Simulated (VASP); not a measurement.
# CdSe in VASP: notebook, part 2 of 3

VASP 6.6.1. Earlier steps stand in the parts before.

### Step 3. Work function, PBEsol

This run uses another cell than the one above, of 32.85 Å³/atom, from an earlier calculation that isn't shown.

File INCAR:

```
SYSTEM = CdSe
PREC = Accurate
ENCUT = 520
EDIFF = 1E-6
ISMEAR = 0
SIGMA = 0.05
LREAL = .False.
LASPH = .True.
NELM = 80
ALGO = Normal
ISIF = 2
LWAVE = .False.
LCHARG = .True.
LDIPOL = .True.
IDIPOL = 3
DIPOL = 0.5 0.5 0.500
GGA = PS
LVHAR = .True.
LVACPOTAV = .True.
KPAR = 8
```

File KPOINTS:

```
Automatic mesh
0
Gamma
  6 4 1
  0 0 0
```

File POSCAR:

```
CdSe
1.0
    4.3000000000      0.0000000000      0.0000000000
    0.0000000000      7.0200000000      0.0000000000
    0.0000000000      0.0000000000     17.4130307866
Cd Se
8 8
Direct
    0.0000000001      0.0000000000      0.1435706415
    0.5000000000      0.5000000000      0.2148565132
    0.5000000001      0.0000000000      0.3574282565
    1.0000000000      0.5000000000      0.4287141283
    0.0000000001      0.0000000000      0.5712858717
    0.5000000000      0.5000000000      0.6425717435
    0.5000000001      0.0000000000      0.7851434868
    1.0000000000      0.5000000000      0.8564293585
    0.0000000001      0.3850000000      0.1435706415
    0.5000000000      0.8850000000      0.2148565132
    0.5000000001      0.3850000000      0.3574282565
    1.0000000000      0.8850000000      0.4287141283
    0.0000000001      0.3850000000      0.5712858717
    0.5000000000      0.8850000000      0.6425717435
    0.5000000001      0.3850000000      0.7851434868
    1.0000000000      0.8850000000      0.8564293585
```

Potentials or basis: VASP PAW PBE potentials, release 64 (Cd, Se).

Launch:

```sh
cat potpaw_PBE.64/Cd/POTCAR potpaw_PBE.64/Se/POTCAR > POTCAR
mpirun -np 8 vasp_std > vasp.out
```

OUTCAR:

```text
SYSTEM = CdSe
   PREC = Accurate
   ENCUT = 520
   EDIFF = 1E-6
   ISMEAR = 0
   LREAL = .False.
   LASPH = .True.
   NELM = 80
   ISIF = 2
   GGA = PS

 ion  position               nearest neighbor table
   1  0.000  0.000  0.144-  10 2.61  10 2.61   9 2.70
   2  0.500  0.500  0.215-  11 2.61   9 2.61   9 2.61  10 2.70
   3  0.500  0.000  0.357-  10 2.61  12 2.61  12 2.61  11 2.70
   4  0.000  0.500  0.429-  13 2.61  11 2.61  11 2.61  12 2.70
   5  0.000  0.000  0.571-  12 2.61  14 2.61  14 2.61  13 2.70
   6  0.500  0.500  0.643-  15 2.61  13 2.61  13 2.61  14 2.70
   7  0.500  0.000  0.785-  14 2.61  16 2.61  16 2.61  15 2.70
   8  0.000  0.500  0.856-  15 2.61  15 2.61  16 2.70
   9  0.000  0.385  0.144-   2 2.61   2 2.61   1 2.70
  10  0.500  0.885  0.215-   3 2.61   1 2.61   1 2.61   2 2.70
  11  0.500  0.385  0.357-   2 2.61   4 2.61   4 2.61   3 2.70
  12  0.000  0.885  0.429-   5 2.61   3 2.61   3 2.61   4 2.70
  13  0.000  0.385  0.571-   4 2.61   6 2.61   6 2.61   5 2.70
  14  0.500  0.885  0.643-   7 2.61   5 2.61   5 2.61   6 2.70
  15  0.500  0.385  0.785-   6 2.61   8 2.61   8 2.61   7 2.70
  16  0.000  0.885  0.856-   7 2.61   7 2.61   8 2.70

  LATTYP: Found a simple orthorhombic cell.
 ALAT       =     4.3000000000
 B/A-ratio  =     1.6325581395
 C/A-ratio  =     4.0495420434

  Lattice vectors:

 A1 = (   4.3000000000,   0.0000000000,   0.0000000000)
 A2 = (   0.0000000000,   7.0200000000,   0.0000000000)
 A3 = (   0.0000000000,   0.0000000000,  17.4130307866)

Analysis of symmetry for initial positions (statically):
=====================================================================
 Subroutine PRICEL returns:
 Original cell was already a primitive cell.

 Routine SETGRP: Setting up the symmetry group for a
 simple orthorhombic supercell.

 Subroutine GETGRP returns: Found  4 space group operations
 (whereof  2 operations were pure point group operations)
 out of a pool of  8 trial point group operations.

The static configuration has the point symmetry C_1h.
 The point group associated with its full space group is C_2v.

[... 157 lines left out ...]
   LEPSILON=     F    determine dielectric tensor
   LRPA    =     F    only Hartree local field effects (RPA)
 non-spin polarized calculation
 Gauss-broadening in eV      SIGMA  =   0.05
  energy-cutoff  :      520.00
  volume of cell :      525.63
 maximum number of plane-waves:     14244
 NGX is ok and might be reduce to    32
   NGX = 15   NGY = 27   NGZ = 65

 dipolmoment           0.000000      0.000000      0.000000 electrons x Angstroem

 number of electron     143.9999985 magnetization

 dipolmoment           0.000000      0.000000     -0.000000 electrons x Angstroem

 Free energy of the ion-electron system (eV)
  ---------------------------------------------------
  entropy T*S    EENTRO =        -0.00000000
  ext. energy  EPLUGINS =         0.00000000
  ---------------------------------------------------
  free energy    TOTEN  =       -47.22749786 eV

  energy without entropy =      -47.22749786  energy(sigma->0) =      -47.22749786

 E-fermi :   0.2287     XC(G=0):  -8.1685

 val. band max:        0.0375784797   @ k =   0.0000   0.0000   0.0000
 cond. band min:       0.4197072819   @ k =   0.0000   0.0000   0.0000
 fundamental gap:      0.3821288021
 Fermi energy:         0.2287411052

 k-point     1 :       0.0000    0.0000    0.0000
  band No.  band energies     occupation
      1     -12.7382      2.00000
      2     -12.7022      2.00000
      3     -12.5479      2.00000
      4     -12.3800      2.00000
      5     -12.2594      2.00000
      6     -12.1825      2.00000
[... 1033 lines left out ...]
     83       4.7373      0.00000
     84       4.7373      0.00000
 [bands above 84 left out]

------------------------ aborting loop because EDIFF is reached ----------------------------------------

  FORCE on cell =-STRESS in cart. coord.  units (eV):
  Direction    XX          YY          ZZ          XY          YZ          ZX
  --------------------------------------------------------------------------------------
  -------------------------------------------------------------------------------------
  Total        1.4955124     -5.9558533      2.0466410      0.0000000      0.0000000      0.0000000
  in kB        4.5584865    -18.1540966      6.2383870      0.0000000      0.0000000      0.0000000
  external PRESSURE =      -2.4524077 kB  Pullay stress =       0.0000000 kB

 VOLUME and BASIS-vectors are now :
 -----------------------------------------------------------------------------
  energy-cutoff  :      520.00
  volume of cell :      525.63
      direct lattice vectors                 reciprocal lattice vectors
     4.300000000  0.000000000  0.000000000     0.232558140  0.000000000  0.000000000
     0.000000000  7.020000000  0.000000000     0.000000000  0.142450142  0.000000000
     0.000000000  0.000000000 17.413030787     0.000000000  0.000000000  0.057428257

 POSITION                                       TOTAL-FORCE (eV/Angst)
 -----------------------------------------------------------------------------------
      0.00000      0.00000      2.50000         0.000000      1.019117      0.677183
      2.15000      3.51000      3.74130         0.000000     -0.183169     -0.213970
      2.15000      0.00000      6.22391         0.000000      0.445912      0.189690
      0.00000      3.51000      7.46521         0.000000      0.213150     -0.092719
      0.00000      0.00000      9.94782         0.000000      0.213150      0.092719
      2.15000      3.51000     11.18912         0.000000      0.445912     -0.189690
[... 8 lines left out ...]
      2.15000      2.70270     13.67173         0.000000     -0.532276      0.601986
      0.00000      6.21270     14.91303         0.000000     -0.411844      0.485193
 -----------------------------------------------------------------------------------
    total drift:                               -0.000001      0.001568     -0.000026

  FREE ENERGIE OF THE ION-ELECTRON SYSTEM (eV)
  ---------------------------------------------------
  free  energy   TOTEN  =       -47.2274978639 eV

  energy  without entropy=      -47.2274978628  energy(sigma->0) =      -47.22749786
```

stdout:

```text
POSCAR found type information on POSCAR CdSe
 POSCAR found :  2 types and      16 ions
 scaLAPACK will be used
 -----------------------------------------------------------------------------
[... 92 lines left out ...]
|     Did not find any points to average over, which means that no vacuum     |
|     field-free region was found. Please increase the size of  your cell     |
|     in the dimension of the dipole correction to obtain accurate            |
|     workfunction values.                                                    |
|                                                                             |
 -----------------------------------------------------------------------------
```

It took 3.4 min on 8 MPI ranks of Intel Xeon Platinum 8488C (Sapphire Rapids), shared host; peak memory 0.74 GiB.

What came out:

* Free energy: -47.2275 eV
* Largest force: 1.224 eV/Å
* Band gap on the k mesh: 0.38 eV, direct

Forces in eV/Å, atoms in the order of the input:
```
Cd   0.000  1.019  0.677
Cd   0.000 -0.183 -0.214
Cd   0.000  0.446  0.190
Cd   0.000  0.213 -0.093
Cd   0.000  0.213  0.093
Cd   0.000  0.446 -0.190
Cd   0.000 -0.183  0.214
Cd   0.000  1.019 -0.677
Se   0.000 -0.412 -0.485
Se   0.000 -0.532 -0.602
Se   0.000 -0.266  0.222
Se   0.000 -0.285 -0.155
Se   0.000 -0.285  0.155
Se   0.000 -0.266 -0.222
Se   0.000 -0.532  0.602
Se   0.000 -0.412  0.485
```

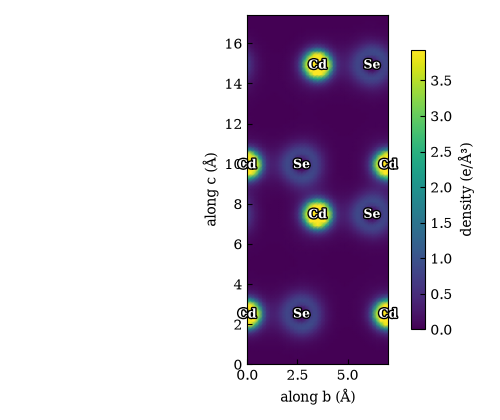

Electron density as the program wrote it (valence pseudo-density with compensation charges) in the bc plane at x = 0.000 (fractional), which holds Cd and Se.

Caveat: the PAW data sets were made with another functional, which shifts forces and pressure a little.

### Step 4. Work function, PBEsol

This run uses another cell than the one above, of 42.28 Å³/atom, from an earlier calculation that isn't shown.

INCAR is that of step 3.

KPOINTS is that of step 3.

File POSCAR:

```
CdSe
1.0
    4.3000000000      0.0000000000      0.0000000000
    0.0000000000      7.0200000000      0.0000000000
    0.0000000000      0.0000000000     22.4130307866
Cd Se
8 8
Direct
    0.0000000001      0.0000000000      0.2230845104
    0.5000000000      0.5000000000      0.2784676084
    0.5000000001      0.0000000000      0.3892338041
    1.0000000000      0.5000000000      0.4446169021
    0.0000000001      0.0000000000      0.5553830979
    0.5000000000      0.5000000000      0.6107661959
    0.5000000001      0.0000000000      0.7215323916
    1.0000000000      0.5000000000      0.7769154896
    0.0000000001      0.3850000000      0.2230845104
    0.5000000000      0.8850000000      0.2784676084
    0.5000000001      0.3850000000      0.3892338041
    1.0000000000      0.8850000000      0.4446169021
    0.0000000001      0.3850000000      0.5553830979
    0.5000000000      0.8850000000      0.6107661959
    0.5000000001      0.3850000000      0.7215323916
    1.0000000000      0.8850000000      0.7769154896
```

Potentials or basis: VASP PAW PBE potentials, release 64 (Cd, Se).

Launch:

```sh
cat potpaw_PBE.64/Cd/POTCAR potpaw_PBE.64/Se/POTCAR > POTCAR
mpirun -np 8 vasp_std > vasp.out
```

OUTCAR:

```text
SYSTEM = CdSe
   PREC = Accurate
   ENCUT = 520
   EDIFF = 1E-6
   ISMEAR = 0
   LREAL = .False.
   LASPH = .True.
   NELM = 80
   ISIF = 2
   GGA = PS

 ion  position               nearest neighbor table
   1  0.000  0.000  0.223-  10 2.61  10 2.61   9 2.70
   2  0.500  0.500  0.278-  11 2.61   9 2.61   9 2.61  10 2.70
   3  0.500  0.000  0.389-  10 2.61  12 2.61  12 2.61  11 2.70
   4  0.000  0.500  0.445-  13 2.61  11 2.61  11 2.61  12 2.70
   5  0.000  0.000  0.555-  12 2.61  14 2.61  14 2.61  13 2.70
   6  0.500  0.500  0.611-  15 2.61  13 2.61  13 2.61  14 2.70
   7  0.500  0.000  0.722-  14 2.61  16 2.61  16 2.61  15 2.70
   8  0.000  0.500  0.777-  15 2.61  15 2.61  16 2.70
   9  0.000  0.385  0.223-   2 2.61   2 2.61   1 2.70
  10  0.500  0.885  0.278-   3 2.61   1 2.61   1 2.61   2 2.70
  11  0.500  0.385  0.389-   2 2.61   4 2.61   4 2.61   3 2.70
  12  0.000  0.885  0.445-   5 2.61   3 2.61   3 2.61   4 2.70
  13  0.000  0.385  0.555-   4 2.61   6 2.61   6 2.61   5 2.70
  14  0.500  0.885  0.611-   7 2.61   5 2.61   5 2.61   6 2.70
  15  0.500  0.385  0.722-   6 2.61   8 2.61   8 2.61   7 2.70
[... 218 lines left out ...]
  band No.  band energies     occupation
      1     -13.8756      2.00000
      2     -13.8429      2.00000
      3     -13.6813      2.00000
      4     -13.5109      2.00000
      5     -13.3844      2.00000
      6     -13.3080      2.00000
[... 1033 lines left out ...]
     83       3.6252      0.00000
     84       3.6252      0.00000
 [bands above 84 left out]

------------------------ aborting loop because EDIFF is reached ----------------------------------------

  FORCE on cell =-STRESS in cart. coord.  units (eV):
  Direction    XX          YY          ZZ          XY          YZ          ZX
  --------------------------------------------------------------------------------------
  -------------------------------------------------------------------------------------
  Total        1.4781306     -6.2229784      2.7048510      0.0000000      0.0000000      0.0000000
  in kB        3.5003964    -14.7367841      6.4054223      0.0000000      0.0000000      0.0000000
  external PRESSURE =      -1.6103218 kB  Pullay stress =       0.0000000 kB

 VOLUME and BASIS-vectors are now :
 -----------------------------------------------------------------------------
  energy-cutoff  :      520.00
  volume of cell :      676.56
      direct lattice vectors                 reciprocal lattice vectors
     4.300000000  0.000000000  0.000000000     0.232558140  0.000000000  0.000000000
     0.000000000  7.020000000  0.000000000     0.000000000  0.142450142  0.000000000
     0.000000000  0.000000000 22.413030787     0.000000000  0.000000000  0.044616902

 POSITION                                       TOTAL-FORCE (eV/Angst)
 -----------------------------------------------------------------------------------
      0.00000      0.00000      5.00000         0.000000      1.060244      0.772303
      2.15000      3.51000      6.24130         0.000000     -0.210043     -0.225169
      2.15000      0.00000      8.72391         0.000000      0.451952      0.198713
      0.00000      3.51000      9.96521         0.000000      0.208524     -0.100169
      0.00000      0.00000     12.44782         0.000000      0.208524      0.100169
      2.15000      3.51000     13.68912         0.000000      0.451952     -0.198713
[... 8 lines left out ...]
      2.15000      2.70270     16.17173         0.000000     -0.542861      0.616239
      0.00000      6.21270     17.41303         0.000000     -0.419412      0.440764
 -----------------------------------------------------------------------------------
    total drift:                               -0.000001      0.000401     -0.000025

  FREE ENERGIE OF THE ION-ELECTRON SYSTEM (eV)
  ---------------------------------------------------
  free  energy   TOTEN  =       -47.1332264751 eV

  energy  without entropy=      -47.1332264751  energy(sigma->0) =      -47.13322648

 vacuum level on the upper side and lower side of the slab         3.942         3.942
```

OSZICAR:

```text
N       E                     dE             d eps       ncg     rms          rms(c)
DAV:   1     0.103567242173E+04    0.10357E+04   -0.63382E+04  2064   0.143E+03
DAV:   2     0.367593228935E+02   -0.99891E+03   -0.96650E+03  2336   0.341E+02
DAV:   3    -0.485745136528E+02   -0.85334E+02   -0.84381E+02  2368   0.919E+01
[... 14 lines left out ...]
DAV:  18    -0.471332128952E+02   -0.40429E-04   -0.61291E-06  1654   0.668E-03    0.307E-03
DAV:  19    -0.471332197938E+02   -0.68986E-05   -0.12211E-06  1604   0.283E-03    0.167E-03
DAV:  20    -0.471332248510E+02   -0.50573E-05   -0.56059E-07  1434   0.154E-03    0.115E-03
DAV:  21    -0.471332262354E+02   -0.13843E-05   -0.29887E-07  1432   0.905E-04    0.722E-04
DAV:  22    -0.471332264751E+02   -0.23978E-06   -0.37753E-08  1308   0.433E-04
   1 F= -.47133226E+02 E0= -.47133226E+02  d E =-.212016E-12
```

stdout:

```text
POSCAR found type information on POSCAR CdSe
 POSCAR found :  2 types and      16 ions
 scaLAPACK will be used
 -----------------------------------------------------------------------------
[... 42 lines left out ...]
|     Did not find any points to average over, which means that no vacuum     |
|     field-free region was found. Please increase the size of  your cell     |
|     in the dimension of the dipole correction to obtain accurate            |
|     workfunction values.                                                    |
|                                                                             |
 -----------------------------------------------------------------------------
```

It took 5.1 min on 8 MPI ranks of Intel Xeon Platinum 8488C (Sapphire Rapids), shared host; peak memory 0.88 GiB.

Results:

```yaml
Free_energy: -47.1332 eV
Largest_force: 1.312 eV/Å
Band_gap_on_the_k_mesh: 0.48 eV, direct
Ionisation_potential_of_the_upper_face: 5.02 eV
```

Forces in eV/Å, atoms in the order of the input:
```
Cd   0.000  1.060  0.772
Cd   0.000 -0.210 -0.225
Cd   0.000  0.452  0.199
Cd   0.000  0.209 -0.100
Cd   0.000  0.209  0.100
Cd   0.000  0.452 -0.199
Cd   0.000 -0.210  0.225
Cd   0.000  1.060 -0.772
Se   0.000 -0.419 -0.441
Se   0.000 -0.543 -0.616
Se   0.000 -0.264  0.235
Se   0.000 -0.284 -0.163
Se   0.000 -0.284  0.163
Se   0.000 -0.264 -0.235
Se   0.000 -0.543  0.616
Se   0.000 -0.419  0.441
```

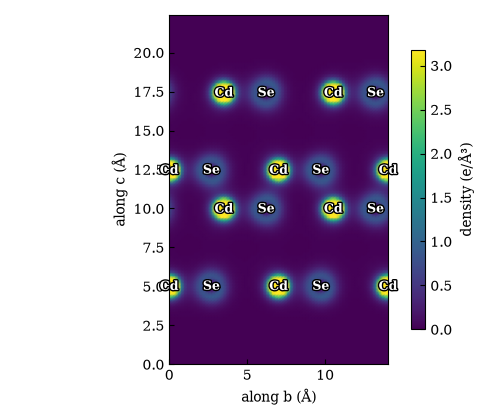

Electron density as the program wrote it (valence pseudo-density with compensation charges) in the bc plane at x = 0.000 (fractional), which holds Cd and Se.

Caveat: the PAW data sets were made with another functional, which shifts forces and pressure a little.

[end of part 2 of 3]

A second look at the settings:

The output of one of the VASP runs behind these results (CdSe, PBEsol, 6×4×1 mesh) holds a warning:

```
The minimum charge density times volume of the cell along the axis
of the dipole correction is larger 1E-1, which could mean that your
workfunction is not accurate as there is no field free region in
your cell. Please consider either increasing the size of your cell
along the dipole correction (vacuum dimension) or perhaps
increasing the precision of your calculation.
```

The vacuum is too thin. The density hasn't died away where the dipole correction puts its step in the potential, so the correction isn't reliable.

The run was repeated with 8 Å more vacuum around the slab, and nothing else changed.

The warning no longer appears.

|  | first run | second run |
| --- | --- | --- |
| gap on the k mesh (eV) | 0.38 | 0.48 |
| energy per atom, σ → 0 (eV) | -2.9517 | -2.9458 |
| largest force on an atom (eV/Å) | 1.224 | 1.312 |

With the change the largest force rises by 0.088 eV/Å and the energy per atom rises by 0.0059 eV. As far as this setting goes, the second run's values are the better ones. The other settings are as before, and weren't tested. A separate warning, that VASP found no points to average the vacuum level over, does appear in the second run's output, so the level should be checked against the potential. The second run is a new one, and none of those above.

Both runs used VASP 6.6.1, the later one in a build with local bug fixes that don't change this comparison. The second took 33 min on one core of an Intel Xeon Platinum 8375C, on a shared host.
